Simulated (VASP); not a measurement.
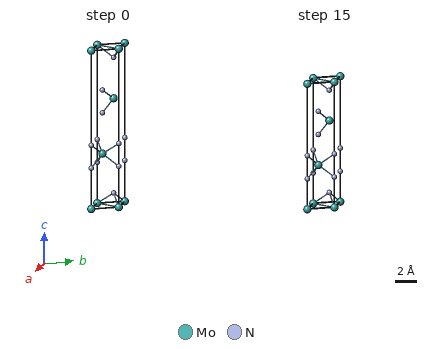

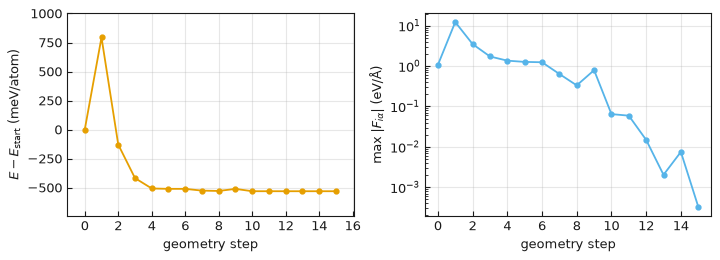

First and last geometry of a relaxation of crystalline MoN₂ (a generated structure, set up in R3m), with the history of the run. The picture is a ball-and-stick view of the conventional cell (3 times the calculation's cell), seen slightly off an axis. Lengths and directions refer to the drawn axes.

The run lets cell and atoms move.

Method: Kohn-Sham DFT of a periodic cell, PBE with D3(BJ), VASP PAW PBE potentials, recommended in VASP.

The input:
```
PREC = Accurate
ENCUT = 250
EDIFF = 1E-7
ISMEAR = 0
SIGMA = 0.02
LREAL = False
LASPH = True
NELM = 60
ALGO = Fast
ISIF = 3
LWAVE = False
LCHARG = False
GGA = PE
IVDW = 12
IBRION = 2
NSW = 80
EDIFFG = -0.002
```

Launched with:
```bash
cat potpaw_PBE.64/Mo_sv/POTCAR potpaw_PBE.64/N/POTCAR > POTCAR
mpirun -np 1 vasp_std > vasp.out
```

Question: Did the run converge, and what did it change?

Answer: It converged. After 15 geometry steps the energy has fallen by 531 meV per atom. The largest force component goes from 1.1 to 0.00033 eV/Å. Pressure: −30.03 GPa at the start and −0.01 GPa at the end. The largest move relative to the cell is that of an N atom, 0.28 Å along +c. By element the largest moves are N 0.28 Å, Mo 0.04 Å. Cell: a = b 2.854 → 2.802 Å (−1.8 %), c 15.938 → 12.627 Å (−20.8 %). Volume −23.7 %. Among the contacts that change: Mo–N 2.039 → 1.982 Å, Mo–Mo 2.854 → 2.802 Å, Mo–N 1.978 → 2.005 Å. Among the angles between lasting bonds that change: Mo–N–Mo 92.3° → 88.7°. The space group stays R3m (No. 160). At step 1 the optimiser overshot: the energy rose above the start, and later steps came back. The volume changes by over a tenth within one run on a fixed set of plane waves, so the end point should be relaxed again from the new cell. It ran on 1 thread of AMD EPYC 7R13 Processor (Zen 3), with other jobs on the host.

```tsv
step	E − E(0), meV/atom	largest force component, eV/Å	pressure, GPa	volume, Å³/atom
0	0.00	1.0695	-30.03	12.492
1	793.60	12.2976	161.64	8.696
2	-129.21	3.5080	3.72	11.380
3	-417.89	1.7308	-1.53	10.496
4	-507.19	1.3637	1.02	9.569
5	-510.50	1.2705	0.04	9.724
6	-510.55	1.2447	0.23	9.688
7	-525.67	0.6380	-7.31	9.629
8	-528.56	0.3331	-5.43	9.647
9	-510.74	0.7925	17.59	9.204
10	-530.84	0.0648	0.02	9.533
11	-530.84	0.0593	0.12	9.530
12	-530.93	0.0149	0.07	9.534
13	-530.93	0.0020	0.05	9.536
14	-530.93	0.0075	-0.14	9.539
15	-530.93	0.0003	-0.01	9.537
```

The PBE+D3(BJ) cell relaxation behind this (3 atoms in its input) took 27 min (wall time) on one MPI rank of AMD EPYC 7R13 (Zen 3). The machine was shared with other jobs, which can slow a run.

A closer look at the VASP input:

There is a fault in the input of the VASP run above. ENCUT = 250 eV lies below the default cutoff (ENMAX) of the N potential. An incomplete basis shows most in the stress, where it acts as a false pressure (Pulay stress), and so also in a relaxed cell. The usual choice for stresses is about 1.3 times the largest ENMAX.

So the calculation was run again with this line in the INCAR, all else as before:

```
ENCUT = 520
```

|  | first run | second run |
| --- | --- | --- |
| relaxed volume per atom (Å³) | 9.54 | 10.51 |
| relaxed length of the first cell vector (Å) | 4.509 | 4.240 |

With the change the relaxed volume per atom grows by 0.97 Å³ (10 %). As far as this setting goes, the second run's values are the better ones. But the second run ends far from its input cell, whose plane waves it kept, so it should be relaxed again from there. The other settings and the input cell are as before, and weren't tested. The cell's angles change too, so the two relaxations may have reached different minima. The table's cell vectors are those of the input file, which needn't be the axes named or drawn above.

Both runs used VASP 6.6.1, the later one in a build with local bug fixes that don't change this comparison. The second took 59 min on one core of an Intel Xeon 6975P-C, on a shared host.
